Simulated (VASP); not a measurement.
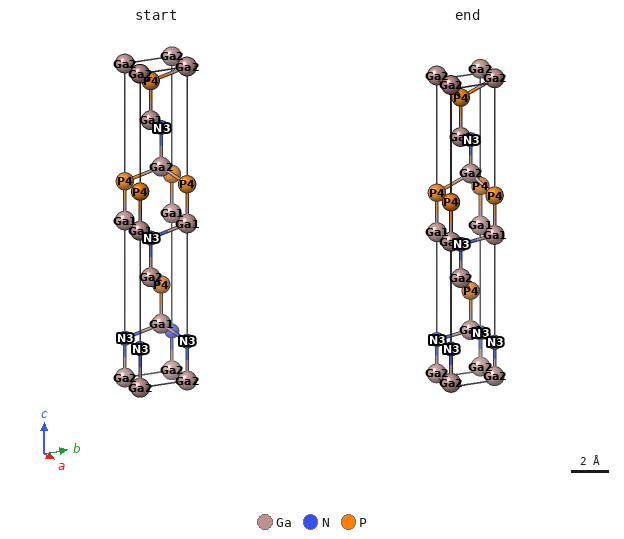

The structure of crystalline Ga$_{2}$PN (a generated structure, set up in R3m) before (left) and after (right) a relaxation, at one scale.

A ball-and-stick model of the conventional cell (3 times the calculation's cell), seen slightly off an axis. Lengths and directions refer to the drawn axes.

The run lets cell and atoms move.

All numbers below come from Kohn-Sham DFT of a periodic cell, PBEsol, VASP PAW PBE potentials, recommended in VASP 6.6.1.

The input:
```
PREC     = Accurate       # precision mode
ENCUT    = 200            # plane-wave cutoff, eV
EDIFF    = 1E-6           # SCF threshold, eV
ISMEAR   = 0              # smearing method
SIGMA    = 0.02           # smearing width, eV
LREAL    = False          # projectors in reciprocal space
LASPH    = True           # aspherical terms in the spheres
NELM     = 60             # most SCF steps
ALGO     = Normal         # electronic algorithm
ISIF     = 3              # what is computed and relaxed
LWAVE    = False          # write WAVECAR
LCHARG   = False          # write CHGCAR
GGA      = PS             # functional
IBRION   = 2              # ionic algorithm
NSW      = 60             # ionic steps
EDIFFG   = -0.01          # ionic threshold
```

Run as
```bash
cat potpaw_PBE.64/Ga_d/POTCAR potpaw_PBE.64/N/POTCAR potpaw_PBE.64/P/POTCAR > POTCAR
mpirun -np 1 vasp_std > vasp.out
```

Q: Summarise the run.

A: The energy falls by 793 meV per atom in 24 geometry steps. The largest force component goes from 2.2 to 0.004 eV/Å. The pressure goes from −60.52 to 0.07 GPa. The atom that moves furthest relative to the cell is Ga2 (0.23 Å along +c). By element the largest moves are Ga 0.23 Å, P 0.07 Å, N 0.04 Å. The volume changes by −18.5 %, with a = b 3.521 → 3.264 Å (−7.3 %), c 17.249 → 16.362 Å (−5.1 %). Near-neighbour distances that change, for instance: Ga2–N3 2.156 → 1.857 Å, Ga1–N3 2.156 → 1.936 Å, Ga2–P4 2.156 → 2.127 Å, Ga1–P4 2.156 → 2.167 Å. Bond angles that change, for instance: Ga2–P4–Ga2 109.5° → 100.2°, P4–Ga2–P4 109.5° → 100.2°, Ga1–P4–Ga2 109.5° → 117.6°. The space group stays R3m (No. 160). At step 1 the optimiser overshot: the energy rose above the start, and later steps came back. The volume changes by over a tenth within one run on a fixed set of plane waves, so the end point should be relaxed again from the new cell.

Run time: the PBEsol cell relaxation behind this (4 atoms in its input) took 2.7 min (wall time) on one MPI rank of AMD EPYC 9R45 (Zen 5). The host was shared with other jobs.

A second look at the settings:

There is a fault in the input of the VASP run above. ENCUT = 200 eV lies below the default cutoff (ENMAX) of the N potential. An incomplete basis shows most in the stress, where it acts as a false pressure (Pulay stress), and so also in a relaxed cell. The usual choice for stresses is about 1.3 times the largest ENMAX.

The run was repeated with this line in the INCAR, and nothing else changed:

```
ENCUT = 520
```

|  | first run | second run |
| --- | --- | --- |
| relaxed volume per atom (Å³) | 12.58 | 15.55 |
| relaxed length of the first cell vector (Å) | 3.264 | 3.510 |
| relaxed length of the third cell vector (Å) | 5.770 | 6.172 |

With the change the relaxed volume per atom grows by 2.97 Å³ (24 %). As far as this setting goes, the second run's values are the better ones. The other settings and the input cell are as before, and weren't tested. The table's cell vectors are those of the input file, which needn't be the axes named or drawn above.

Both runs used VASP 6.6.1, the later one in a build with local bug fixes that don't change this comparison. The second took 6.9 min on one core of an Intel Xeon Platinum 8259CL, on a shared host.
